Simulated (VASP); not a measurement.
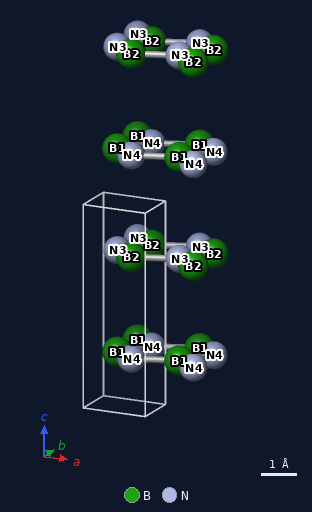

This is the input geometry for a relaxation of solid BN (set up in P6_3/mmc). A ball-and-stick model of the cell of the calculation, repeated 2 × 2 × 2 with one cell outlined, seen slightly off an axis.

The run lets cell and atoms move.

All numbers below come from Kohn-Sham DFT of a periodic cell, LDA, VASP PAW LDA potentials, recommended in VASP 6.6.1.

Input file:
```
  PREC = Accurate
  ENCUT = 350
  EDIFF = 1E-7
  ISMEAR = 0
  SIGMA = 0.02
  LREAL = False
  LASPH = True
  NELM = 60
  ALGO = Fast
  ISIF = 3
  LWAVE = False
  LCHARG = False
  GGA = CA
  IBRION = 2
  NSW = 80
  EDIFFG = -0.002
```

Launched with:
```bash
cat potpaw_LDA.64/B/POTCAR potpaw_LDA.64/N/POTCAR > POTCAR
mpirun -np 1 vasp_std > vasp.out
```

The structure:
```
B N
1.0
     2.47535    0.00000    0.00000
    -1.23768    2.14372    0.00000
     0.00000    0.00000    5.93220
B N
2 2
Cartesian
  0.0000 1.4291 1.4831
  1.2377 0.7146 4.4492
  0.0000 1.4291 4.4492
  1.2377 0.7146 1.4831
```

### What does the optimiser find from here?

No atom moves by more than 0.005 Å relative to the cell. The drawn cell changes as follows: a = b 2.475 → 2.472 Å (−0.1 %), c 5.932 → 5.632 Å (−5.1 %); the volume changes by −5.3 %. The space group stays P6_3/mmc (No. 194). After 5 geometry steps the energy has fallen by 48.9 meV per cell of the calculation. All forces vanish by symmetry, so only the cell relaxes. The pressure goes from −5.64 to 0.01 GPa.

Step by step:

```tsv
step	E − E(0), meV/atom	pressure, GPa	volume, Å³/atom
0	0.00	-5.64	7.870
1	-5.39	5.07	7.558
2	-5.67	3.07	7.614
3	-10.39	1.61	7.539
4	-12.22	0.14	7.460
5	-12.23	0.01	7.453
```

The end point in the same view:

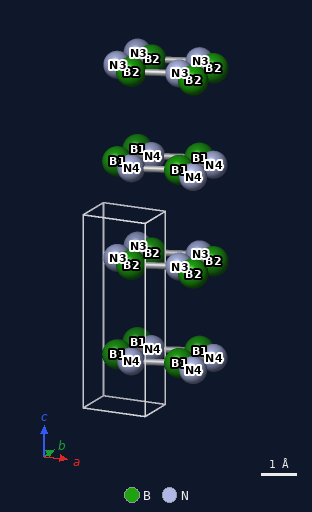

Run time: the LDA cell relaxation behind this (4 atoms in its input) took 11 s on one MPI rank of Intel Xeon 6975P-C (Granite Rapids). The host was shared with other jobs.

Follow-up:

There is a fault in the input of the VASP run above. ENCUT = 350 eV lies below the default cutoff (ENMAX) of the N potential. An incomplete basis shows most in the stress, where it acts as a false pressure (Pulay stress), and so also in a relaxed cell. The usual choice for stresses is about 1.3 times the largest ENMAX.

The run was repeated with this line in the INCAR, and nothing else changed:

```
ENCUT = 520
```

|  | first run | second run |
| --- | --- | --- |
| relaxed volume per atom (Å³) | 7.45 | 8.52 |
| relaxed length of the first cell vector (Å) | 2.472 | 2.491 |
| relaxed length of the third cell vector (Å) | 5.632 | 6.345 |
| gap on the k mesh (eV) | 4.02 | 4.19 |

With the change the relaxed volume per atom grows by 1.07 Å³ (14 %) and the gap rises by 0.17 eV. As far as this setting goes, the second run's values are the better ones. But the second run ends far from its input cell, whose plane waves it kept, so it should be relaxed again from there. The other settings and the input cell are as before, and weren't tested. The table's cell vectors are those of the input file, which needn't be the axes named or drawn above.

Both runs used VASP 6.6.1, the later one in a build with local bug fixes that don't change this comparison. The second took 29 s on one core of an Intel Xeon 6975P-C, on a shared host.
